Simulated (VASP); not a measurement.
## Run report: InP, geometry relaxation (part 3 of 3)

The same run, continued: InP (F-43m, 2 atoms in the cell); Kohn-Sham DFT of a periodic cell, PBE, VASP PAW PBE potentials, recommended, no spin polarisation (VASP 6.6.1); cutoff 200 eV, 10×10×10 k-mesh, Gaussian smearing of 0.02 eV. The structure derives from an entry of the Crystallography Open Database.

Geometry of the input (Å; fractional positions):
```
0.0000  2.9305  2.9305
2.9305  0.0000  2.9305
2.9305  2.9305  0.0000
In 0.0000  0.0000  0.0000
P  0.2500  0.2500  0.2500
```

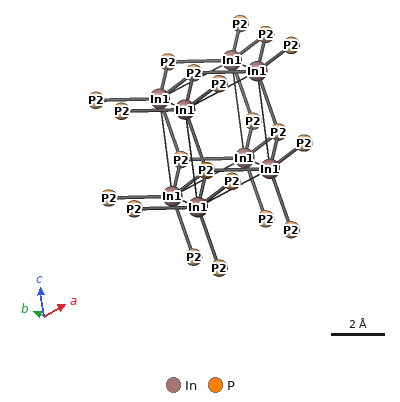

The geometry at step 3, counting from 0 (ball-and-stick view of the cell of the calculation, seen slightly off an axis; neighbours outside the cell are drawn fainter; atoms are numbered from 1 in the order of the input).

## Parts of OUTCAR, continued
```
 -----------------------------------------------------------------------------
  energy-cutoff  :      200.00
  volume of cell :       47.68
      direct lattice vectors                 reciprocal lattice vectors
     0.000000000  2.878060433  2.878060433    -0.173728110  0.173728110  0.173728110
     2.878060433 -0.000000000  2.878060433     0.173728110 -0.173728110  0.173728110
     2.878060433  2.878060433  0.000000000     0.173728110  0.173728110 -0.173728110

 POSITION                                       TOTAL-FORCE (eV/Angst)
 -----------------------------------------------------------------------------------
      0.00000      0.00000      0.00000         0.000000      0.000000      0.000000
      1.43903      1.43903      1.43903        -0.000000     -0.000000     -0.000000
 -----------------------------------------------------------------------------------
    total drift:                                0.000002      0.000002      0.000002

  FREE ENERGIE OF THE ION-ELECTRON SYSTEM (eV)
  ---------------------------------------------------
  free  energy   TOTEN  =        -8.3107380723 eV

  energy  without entropy=       -8.3107380723  energy(sigma->0) =       -8.31073807

--------------------------------------- Ionic step        4  -------------------------------------------

 number of electron      17.9999988 magnetization

------------------------ aborting loop because EDIFF is reached ----------------------------------------

  FORCE on cell =-STRESS in cart. coord.  units (eV):
  Direction    XX          YY          ZZ          XY          YZ          ZX
  --------------------------------------------------------------------------------------
  -------------------------------------------------------------------------------------
  Total        0.0049472      0.0049472      0.0049472      0.0000000     -0.0000000      0.0000000
  in kB        0.1666083      0.1666083      0.1666083      0.0000000     -0.0000000      0.0000000
  external PRESSURE =       0.1666083 kB  Pullay stress =       0.0000000 kB

 VOLUME and BASIS-vectors are now :
 -----------------------------------------------------------------------------
  energy-cutoff  :      200.00
  volume of cell :       47.57
      direct lattice vectors                 reciprocal lattice vectors
     0.000000000  2.875947566  2.875947566    -0.173855743  0.173855743  0.173855743
     2.875947566 -0.000000000  2.875947566     0.173855743 -0.173855743  0.173855743
     2.875947566  2.875947566  0.000000000     0.173855743  0.173855743 -0.173855743

 POSITION                                       TOTAL-FORCE (eV/Angst)
 -----------------------------------------------------------------------------------
      0.00000      0.00000      0.00000        -0.000000     -0.000000     -0.000000
      1.43797      1.43797      1.43797         0.000000      0.000000      0.000000
 -----------------------------------------------------------------------------------
    total drift:                                0.000002      0.000002      0.000002

  FREE ENERGIE OF THE ION-ELECTRON SYSTEM (eV)
  ---------------------------------------------------
  free  energy   TOTEN  =        -8.3108457295 eV

  energy  without entropy=       -8.3108457295  energy(sigma->0) =       -8.31084573

--------------------------------------- Ionic step        5  -------------------------------------------

 number of electron      17.9999988 magnetization

------------------------ aborting loop because EDIFF is reached ----------------------------------------

  FORCE on cell =-STRESS in cart. coord.  units (eV):
  Direction    XX          YY          ZZ          XY          YZ          ZX
  --------------------------------------------------------------------------------------
  -------------------------------------------------------------------------------------
  Total       -0.0120394     -0.0120394     -0.0120394      0.0000000      0.0000000      0.0000000
  in kB       -0.4053306     -0.4053306     -0.4053306      0.0000000      0.0000000      0.0000000
  external PRESSURE =      -0.4053306 kB  Pullay stress =       0.0000000 kB

 VOLUME and BASIS-vectors are now :
 -----------------------------------------------------------------------------
  energy-cutoff  :      200.00
  volume of cell :       47.59
      direct lattice vectors                 reciprocal lattice vectors
     0.000000000  2.876242164  2.876242164    -0.173837936  0.173837936  0.173837936
     2.876242164 -0.000000000  2.876242164     0.173837936 -0.173837936  0.173837936
     2.876242164  2.876242164  0.000000000     0.173837936  0.173837936 -0.173837936

 POSITION                                       TOTAL-FORCE (eV/Angst)
 -----------------------------------------------------------------------------------
      5.75248      5.75248      5.75248        -0.000000      0.000000      0.000000
      1.43812      1.43812      1.43812         0.000000     -0.000000     -0.000000
 -----------------------------------------------------------------------------------
    total drift:                                0.000001      0.000001      0.000001

  FREE ENERGIE OF THE ION-ELECTRON SYSTEM (eV)
  ---------------------------------------------------
  free  energy   TOTEN  =        -8.3108443052 eV

  energy  without entropy=       -8.3108443052  energy(sigma->0) =       -8.31084431

--------------------------------------- Ionic step        6  -------------------------------------------

 number of electron      17.9999988 magnetization

 Free energy of the ion-electron system (eV)
  ---------------------------------------------------
  ext. energy  EPLUGINS =         0.00000000
  ---------------------------------------------------
  free energy    TOTEN  =        -8.31084540 eV

  energy without entropy =       -8.31084540  energy(sigma->0) =       -8.31084540

 E-fermi :   5.9817     XC(G=0):  -9.5351

 val. band max:        5.8295542048   @ k =   0.0000   0.0000   0.0000
 cond. band min:       6.8373966078   @ k =   0.0000   0.0000   0.0000
 fundamental gap:      1.0078424031
 Fermi energy:         5.9816785062

 k-point     1 :       0.0000    0.0000    0.0000
  band No.  band energies     occupation
      1      -8.5254      2.00000
      2      -8.5254      2.00000
      3      -8.5254      2.00000
      4      -8.3460      2.00000
      5      -8.3460      2.00000
      6      -6.0974      2.00000
      7       5.8296      2.00000
      8       5.8296      2.00000
      9       5.8296      2.00000
     10       6.8374      0.00000
     11       9.9418      0.00000
     12       9.9418      0.00000
     13       9.9419      0.00000

 k-point     2 :       0.1000    0.0000    0.0000
  band No.  band energies     occupation
      1      -8.5393      2.00000
      2      -8.5184      2.00000
      3      -8.5184      2.00000
      4      -8.3423      2.00000
      5      -8.3423      2.00000
      6      -5.9717      2.00000
      7       4.6875      2.00000
      8       5.6937      2.00000
      9       5.6937      2.00000
     10       7.5624      0.00000
     11      10.0363      0.00000
     12      10.1433      0.00000
     13      10.1433      0.00000

 k-point     3 :       0.2000    0.0000    0.0000
  band No.  band energies     occupation
      1      -8.5714      2.00000
      2      -8.4986      2.00000
      3      -8.4985      2.00000
      4      -8.3325      2.00000
      5      -8.3325      2.00000
      6      -5.6103      2.00000
      7       3.0678      2.00000
      8       5.3876      2.00000
      9       5.3876      2.00000
     10       7.8465      0.00000
     11      10.5410      0.00000
     12      10.5410      0.00000
     13      10.7562      0.00000

 k-point     4 :       0.3000    0.0000    0.0000
  band No.  band energies     occupation
      1      -8.6192      2.00000
      2      -8.4759      2.00000
      3      -8.4759      2.00000
      4      -8.3210      2.00000
      5      -8.3210      2.00000
      6      -5.0672      2.00000
      7       1.5229      2.00000
      8       5.0737      2.00000
      9       5.0737      2.00000
     10       7.6939      0.00000
     11      10.7472      0.00000
     12      10.7472      0.00000
     13      11.9251      0.00000

 k-point     5 :       0.4000    0.0000    0.0000
  band No.  band energies     occupation
      1      -8.6506      2.00000
      2      -8.4746      2.00000
      3      -8.4746      2.00000
      4      -8.3153      2.00000
      5      -8.3153      2.00000
      6      -4.4791      2.00000
      7       0.2998      2.00000
      8       4.8534      2.00000
      9       4.8535      2.00000
     10       7.5287      0.00000
     11      10.7124      0.00000
     12      10.7124      0.00000
     13      12.8192      0.00000

 [... the levels of 18 k-points are left out ...]

 k-point    24 :       0.4000    0.3000    0.0000
  band No.  band energies     occupation
      1      -8.6984      2.00000
      2      -8.4184      2.00000
      3      -8.4160      2.00000
      4      -8.3820      2.00000
      5      -8.3006      2.00000
      6      -4.2671      2.00000
      7       0.9479      2.00000
      8       3.4573      2.00000
      9       3.7441      2.00000
     10       8.0349      0.00000
     11       8.9314      0.00000
     12      12.9119      0.00000
     13      13.5633      0.00000

 [... further k-points ...]

------------------------ aborting loop because EDIFF is reached ----------------------------------------

  FORCE on cell =-STRESS in cart. coord.  units (eV):
  Direction    XX          YY          ZZ          XY          YZ          ZX
  --------------------------------------------------------------------------------------
  -------------------------------------------------------------------------------------
  Total       -0.0012542     -0.0012542     -0.0012542     -0.0000000      0.0000000      0.0000000
  in kB       -0.0422359     -0.0422359     -0.0422359     -0.0000000      0.0000000      0.0000000
  external PRESSURE =      -0.0422359 kB  Pullay stress =       0.0000000 kB

 VOLUME and BASIS-vectors are now :
 -----------------------------------------------------------------------------
  energy-cutoff  :      200.00
  volume of cell :       47.58
      direct lattice vectors                 reciprocal lattice vectors
     0.000000000  2.876033365  2.876033365    -0.173850556  0.173850556  0.173850556
     2.876033365 -0.000000000  2.876033365     0.173850556 -0.173850556  0.173850556
     2.876033365  2.876033365  0.000000000     0.173850556  0.173850556 -0.173850556

 POSITION                                       TOTAL-FORCE (eV/Angst)
 -----------------------------------------------------------------------------------
      0.00000      0.00000      0.00000         0.000000      0.000000      0.000000
      1.43802      1.43802      1.43802        -0.000000     -0.000000     -0.000000
 -----------------------------------------------------------------------------------
    total drift:                                0.000002      0.000002      0.000001

  FREE ENERGIE OF THE ION-ELECTRON SYSTEM (eV)
  ---------------------------------------------------
  free  energy   TOTEN  =        -8.3108454044 eV

  energy  without entropy=       -8.3108454044  energy(sigma->0) =       -8.31084540

 reached required accuracy - stopping structural energy minimisation
```

## CONTCAR
```
InP
   1.00000000000000
     0.0000000000000000    2.8760333650518328    2.8760333650518328
     2.8760333650518328   -0.0000000000000000    2.8760333650518328
     2.8760333650518328    2.8760333650518328    0.0000000000000000
  In              P
     1     1
Direct
     0.0000000000000000    0.0000000000000000    0.0000000000000000
     0.2500000000000000    0.2500000000000000    0.2500000000000000

  0.00000000E+00  0.00000000E+00  0.00000000E+00
  0.00000000E+00  0.00000000E+00  0.00000000E+00
```

## Trajectory as extended XYZ (Å, eV, eV/Å), 6 frames, from step=0 to step=5
```
2
Lattice="0.0000 2.9305 2.9305 2.9305 0.0000 2.9305 2.9305 2.9305 0.0000" Properties=species:S:1:pos:R:3:forces:R:3 step=0 energy=-8.23759
In    0.0000    0.0000    0.0000    0.0000   0.0000   0.0000
P     1.4652    1.4652    1.4652    0.0000   0.0000   0.0000
2
Lattice="0.0000 2.7437 2.7437 2.7437 -0.0000 2.7437 2.7437 2.7437 0.0000" Properties=species:S:1:pos:R:3:forces:R:3 step=1 energy=-7.88254
In    0.0000    0.0000    0.0000    0.0000   0.0000   0.0000
P     1.3718    1.3718    1.3718    0.0000   0.0000   0.0000
2
Lattice="0.0000 2.8781 2.8781 2.8781 -0.0000 2.8781 2.8781 2.8781 0.0000" Properties=species:S:1:pos:R:3:forces:R:3 step=2 energy=-8.31074
In    0.0000    0.0000    0.0000    0.0000   0.0000   0.0000
P     1.4390    1.4390    1.4390    0.0000   0.0000   0.0000
2
Lattice="0.0000 2.8759 2.8759 2.8759 -0.0000 2.8759 2.8759 2.8759 0.0000" Properties=species:S:1:pos:R:3:forces:R:3 step=3 energy=-8.31085
In    0.0000    0.0000    0.0000    0.0000   0.0000   0.0000
P     1.4380    1.4380    1.4380    0.0000   0.0000   0.0000
2
Lattice="0.0000 2.8762 2.8762 2.8762 -0.0000 2.8762 2.8762 2.8762 0.0000" Properties=species:S:1:pos:R:3:forces:R:3 step=4 energy=-8.31084
In    5.7525    5.7525    5.7525    0.0000   0.0000   0.0000
P     1.4381    1.4381    1.4381    0.0000   0.0000   0.0000
2
Lattice="0.0000 2.8760 2.8760 2.8760 -0.0000 2.8760 2.8760 2.8760 0.0000" Properties=species:S:1:pos:R:3:forces:R:3 step=5 energy=-8.31085
In    0.0000    0.0000    0.0000    0.0000   0.0000   0.0000
P     1.4380    1.4380    1.4380    0.0000   0.0000   0.0000
```

## Results in brief

```csv
quantity,value
outcome,converged
space group (tolerance 0.01 Å),F-43m (216)
electrons treated,18
free energy,−8.3108 eV
gap on the k-point mesh,1.01 eV
pressure,0.00 GPa
final volume,47.58 Å³
largest force (length of the vector) at the end,under 0.001 eV/Å
final cell,"a = 4.067 Å, b = 4.067 Å, c = 4.067 Å, α = 60.00°, β = 60.00°, γ = 60.00°"
hardware,"1 thread of AMD EPYC (Zen 3), 64 GiB of memory available, shared host"
wall time,40 s
peak memory,0.1 GiB
```

## Notes

The volume changed by more than 5 % on the plane waves of the start, so the result carries a basis error; a second relaxation from the end is advised.

A second look at the settings:

There is a fault in the input of the VASP run above. ENCUT = 200 eV lies below the default cutoff (ENMAX) of the P potential. An incomplete basis shows most in the stress, where it acts as a false pressure (Pulay stress), and so also in a relaxed cell. The usual choice for stresses is about 1.3 times the largest ENMAX.

So the calculation was run again with this line in the INCAR, all else as before:

```
ENCUT = 340
```

|  | first run | second run |
| --- | --- | --- |
| relaxed volume per atom (Å³) | 23.79 | 26.30 |
| relaxed length of the first cell vector (Å) | 4.067 | 4.206 |
| gap on the k mesh (eV) | 1.01 | 0.47 |

With the change the relaxed volume per atom grows by 2.51 Å³ (11 %) and the gap falls by 0.54 eV. As far as this setting goes, the second run's values are the better ones. The other settings and the input cell are as before, and weren't tested.

Both runs used VASP 6.6.1, the later one in a build with local bug fixes that don't change this comparison. The second took 40 s on one core of an Intel Xeon 6975P-C, on a shared host.

The run was launched with:

```sh
cat potpaw_PBE.64/In_d/POTCAR potpaw_PBE.64/P/POTCAR > POTCAR
mpirun -np 1 vasp_std > vasp.out
```
